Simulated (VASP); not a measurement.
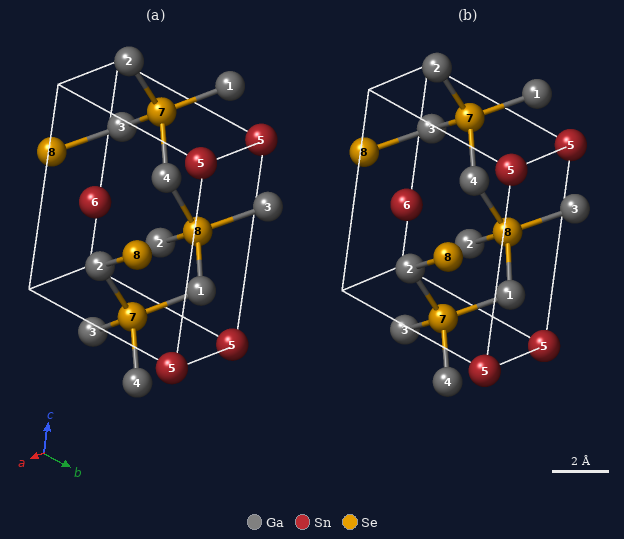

The structure of solid Ga₂SnSe (a generated structure, set up in P1) before (left) and after (right) a relaxation, at one scale.

A ball-and-stick model of the cell of the calculation, reduced to other axes, seen slightly off an axis. Lengths and directions refer to the drawn axes.

The run lets cell and atoms move.

The calculation used Kohn-Sham DFT of a periodic cell, PBE, VASP PAW PBE potentials, recommended (VASP 6.6.1).

Input
```
SYSTEM = Ga2SnSe
PREC = Normal ; ENCUT = 520
EDIFF = 1E-5 ; ISMEAR = 0
SIGMA = 0.15 ; LREAL = Auto
LASPH = .TRUE. ; NELM = 80
ALGO = Fast ; ISIF = 3
LWAVE = .FALSE. ; LCHARG = .FALSE.
GGA = PE ; IBRION = 2
NSW = 110 ; EDIFFG = -0.03
ISYM = 0 ; KPAR = 4
```

Launched with:
```bash
cat potpaw_PBE.64/Ga_d/POTCAR potpaw_PBE.64/Sn_d/POTCAR potpaw_PBE.64/Se/POTCAR > POTCAR
mpirun -np 4 vasp_std > vasp.out
```

### Describe what moved and what it gained.

After 29 geometry steps the energy has fallen by 30.0 meV per atom. The largest force component goes from 0.82 to 0.023 eV/Å. The pressure goes from −1.56 to −0.05 GPa. The largest move relative to the cell is that of Sn5, 0.11 Å roughly along [1 3 0]. By element the largest moves are Sn 0.11 Å, Ga 0.09 Å, Se 0.07 Å. Cell: a 6.081 → 6.065 Å (−0.3 %), b 6.139 → 6.069 Å (−1.1 %), c 7.602 → 7.480 Å (−1.6 %), α 112.7° → 113.9°, β 112.7° → 113.9°, γ 90.9° → 90.0°. Volume −4.8 %. Near-neighbour distances that change, for instance: Ga3–Se8 2.726 → 2.621 Å, Ga4–Se7 2.709 → 2.614 Å, Ga1–Se8 2.534 → 2.622 Å, Ga2–Se7 2.698 → 2.617 Å. Among the angles between lasting bonds that change: Ga1–Se7–Ga3 114.4° → 110.4°, Ga3–Se7–Ga4 105.2° → 108.5°, Ga3–Se8–Ga4 105.1° → 108.3°. The space group (tolerance 0.01 Å) goes from P1 (No. 1) to C2 (No. 5).

Run time: the PBE cell relaxation behind this (8 atoms in its input) took 29 min (wall time) on 4 MPI ranks of Intel Xeon Platinum 8488C (Sapphire Rapids). The host was shared with other jobs, which can slow a run.

A closer look at the VASP input:

The output of the VASP run above holds a warning:

```
You have a (more or less) 'small supercell' and for smaller cells
it is recommended to use the reciprocal-space projection scheme!
The real-space optimization is not efficient for small cells and it
is also less accurate ...
Therefore, set LREAL=.FALSE. in the INCAR file.
```

LREAL = Auto evaluates the projectors on a real-space grid. That approximation is meant to save time in large cells, and LREAL = .FALSE. avoids its error.

So the calculation was run again with this line in the INCAR, and nothing else changed:

```
LREAL = .FALSE.
```

The warning no longer appears.

|  | first run | second run |
| --- | --- | --- |
| relaxed length of the second cell vector (Å) | 7.480 | 7.481 |

Here the values hardly move, which could only be known by checking. The table's cell vectors are those of the input file, which needn't be the axes named or drawn above.

Both runs used VASP 6.6.1, the later one in a build with local bug fixes. The second took 91 min on one core of an Intel Xeon Platinum 8375C, on a shared host.
